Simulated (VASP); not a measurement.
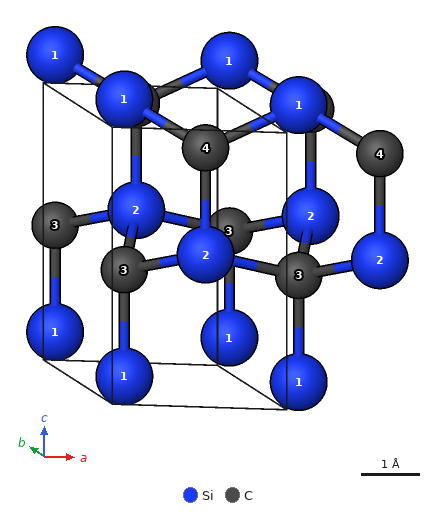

Crystalline SiC (set up in P6_3mc), before the relaxation. The picture is a ball-and-stick view of the cell of the calculation, repeated 2 × 2 × 1 with one cell outlined, seen slightly off an axis.

The run lets cell and atoms move.

Computed with Kohn-Sham DFT of a periodic cell, PBE, VASP PAW PBE potentials, recommended (VASP).

Input file:
```
SYSTEM = SiC
PREC = Accurate
ENCUT = 200
EDIFF = 1E-7
ISMEAR = 0
SIGMA = 0.02
LREAL = .False.
LASPH = .True.
NELM = 80
ALGO = Normal
ISIF = 3
LWAVE = .False.
LCHARG = .False.
GGA = PE
IBRION = 2
NSW = 80
EDIFFG = -0.002
```

Launched with:
```bash
cat potpaw_PBE.64/Si/POTCAR potpaw_PBE.64/C/POTCAR > POTCAR
mpirun -np 1 vasp_std > vasp.out
```

The structure:
```
Si C
1.0
     3.07600    0.00000    0.00000
    -1.53800    2.66389    0.00000
     0.00000    0.00000    5.04800
Si C
2 2
Direct
  0.33333 0.66667 0.00000
  0.66667 0.33333 0.50000
  0.33333 0.66667 0.38500
  0.66667 0.33333 0.88500
```

**What does the optimiser find from here?**

The largest moves relative to the cell, 0.023 Å, are those of Si1, Si2, C3 and C4. Si1 goes along +c. By element the largest moves are Si 0.023 Å, C 0.023 Å. The drawn cell changes as follows: a = b 3.076 → 2.991 Å (−2.8 %), c 5.048 → 4.907 Å (−2.8 %); the volume changes by −8.1 %. Among the contacts that change: Si1–C3 1.943 → 1.843 Å, Si1–C4 1.868 → 1.831 Å. The space group stays P6_3mc (No. 186). After 13 geometry steps the energy has fallen by 73.4 meV per atom. Largest force component: 0.84 eV/Å at the start, 0.0017 eV/Å at the end. Pressure: −22.33 GPa at the start and 0.00 GPa at the end. At step 1 the optimiser overshot: the energy rose above the start, and later steps came back.

The end point in the same view:

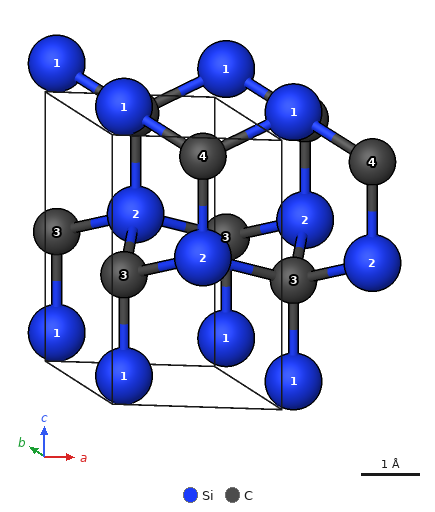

The PBE cell relaxation behind this (4 atoms in its input) took 63 s of wall time on one MPI rank of Intel Xeon Platinum 8259CL (Skylake/Cascade Lake). The host was shared with other jobs, which can slow a run.

Checking the settings:

A setting needs another look in the VASP run above. ENCUT = 200 eV lies below the default cutoff (ENMAX) of the C potential. An incomplete basis shows most in the stress, where it acts as a false pressure (Pulay stress), and so also in a relaxed cell. The usual choice for stresses is about 1.3 times the largest ENMAX.

The run was repeated with this line in the INCAR, all else as before:

```
ENCUT = 520
```

|  | first run | second run |
| --- | --- | --- |
| relaxed volume per atom (Å³) | 9.50 | 10.50 |
| relaxed length of the first cell vector (Å) | 2.991 | 3.092 |
| relaxed length of the third cell vector (Å) | 4.907 | 5.074 |
| gap on the k mesh (eV) | 1.96 | 2.30 |

With the change the relaxed volume per atom grows by 1.00 Å³ (11 %) and the gap rises by 0.34 eV. As far as this setting goes, the second run's values are the better ones. The other settings and the input cell are as before, and weren't tested. The table's cell vectors are those of the input file, which needn't be the axes named or drawn above.

Both runs used VASP 6.6.1, the later one in a build with local bug fixes that don't change this comparison. The second took 89 s on one core of an Intel Xeon Platinum 8375C, on a shared host.
